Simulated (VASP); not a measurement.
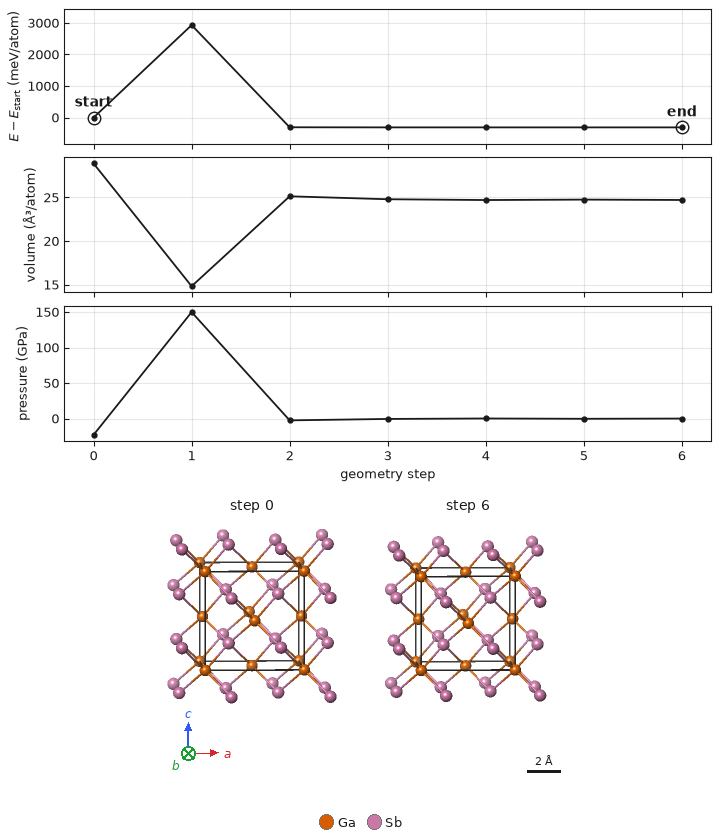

First and last geometry of a relaxation of crystalline GaSb (set up in F-43m), with the history of the run. Style: ball-and-stick. Shown: the conventional cell (4 times the calculation's cell), from a free direction. Lengths and directions refer to the drawn axes.

The run lets cell and atoms move.

Computed with VASP, Kohn-Sham DFT of a periodic cell, PBEsol, VASP PAW PBE potentials, recommended.

Input file:
```
PREC = Accurate ; ENCUT = 200
EDIFF = 1E-6 ; ISMEAR = 0
SIGMA = 0.02 ; LREAL = F
LASPH = T ; NELM = 80
ALGO = Normal ; ISIF = 3
LWAVE = F ; LCHARG = F
GGA = PS ; IBRION = 2
NSW = 60 ; EDIFFG = -0.01
```

Launched with:
```bash
cat potpaw_PBE.64/Ga_d/POTCAR potpaw_PBE.64/Sb/POTCAR > POTCAR
mpirun -np 1 vasp_std > vasp.out
```

> What do the curves and the structures tell?

It converged. No atom moves by more than 0.005 Å relative to the cell. The volume changes by −14.5 %, with a = b = c 6.137 → 5.826 Å (−5.1 %). Some distances before and after: Ga–Sb 2.657 → 2.523 Å. The space group stays F-43m (No. 216). Over 6 geometry steps the energy falls by 311 meV per atom. All forces vanish by symmetry, so only the cell relaxes. Pressure: −22.92 GPa at the start and 0.00 GPa at the end. At step 1 the optimiser overshot: the energy rose above the start, and later steps came back. The volume changes by over a tenth within one run on a fixed set of plane waves, so the end point should be relaxed again from the new cell. It ran on 1 thread of Intel(R) Xeon(R) Platinum 8488C (Sapphire Rapids) (shared host).

```
step  E − E(0), meV/atom  pressure, GPa  volume, Å³/atom
   0                0.00         -22.92           28.895
   1             2931.12         149.87           14.827
   2             -307.68          -2.54           25.135
   3             -311.09          -0.55           24.797
   4             -311.26           0.10           24.707
   5             -311.21          -0.32           24.756
   6             -311.26           0.00           24.714
```

Cost: the PBEsol cell relaxation behind this (2 atoms in its input) took 30 s of wall time on one MPI rank of Intel Xeon Platinum 8488C (Sapphire Rapids). The machine was shared with other jobs.

A second look at the settings:

A setting needs another look in the VASP run above. ENCUT = 200 eV lies below the default cutoff (ENMAX) of the Ga_d potential. An incomplete basis shows most in the stress, where it acts as a false pressure (Pulay stress), and so also in a relaxed cell. The usual choice for stresses is about 1.3 times the largest ENMAX.

The run was repeated with this line in the INCAR, and nothing else changed:

```
ENCUT = 380
```

|  | first run | second run |
| --- | --- | --- |
| relaxed volume per atom (Å³) | 24.71 | 28.48 |
| relaxed length of the first cell vector (Å) | 4.119 | 4.319 |

With the change the relaxed volume per atom grows by 3.77 Å³ (15 %). As far as this setting goes, the second run's values are the better ones. The other settings and the input cell are as before, and weren't tested. The table's cell vectors are those of the input file, which needn't be the axes named or drawn above.

Both runs used VASP 6.6.1, the later one in a build with local bug fixes that don't change this comparison. The second took 27 s on one core of an Intel Xeon Platinum 8375C, on a shared host.
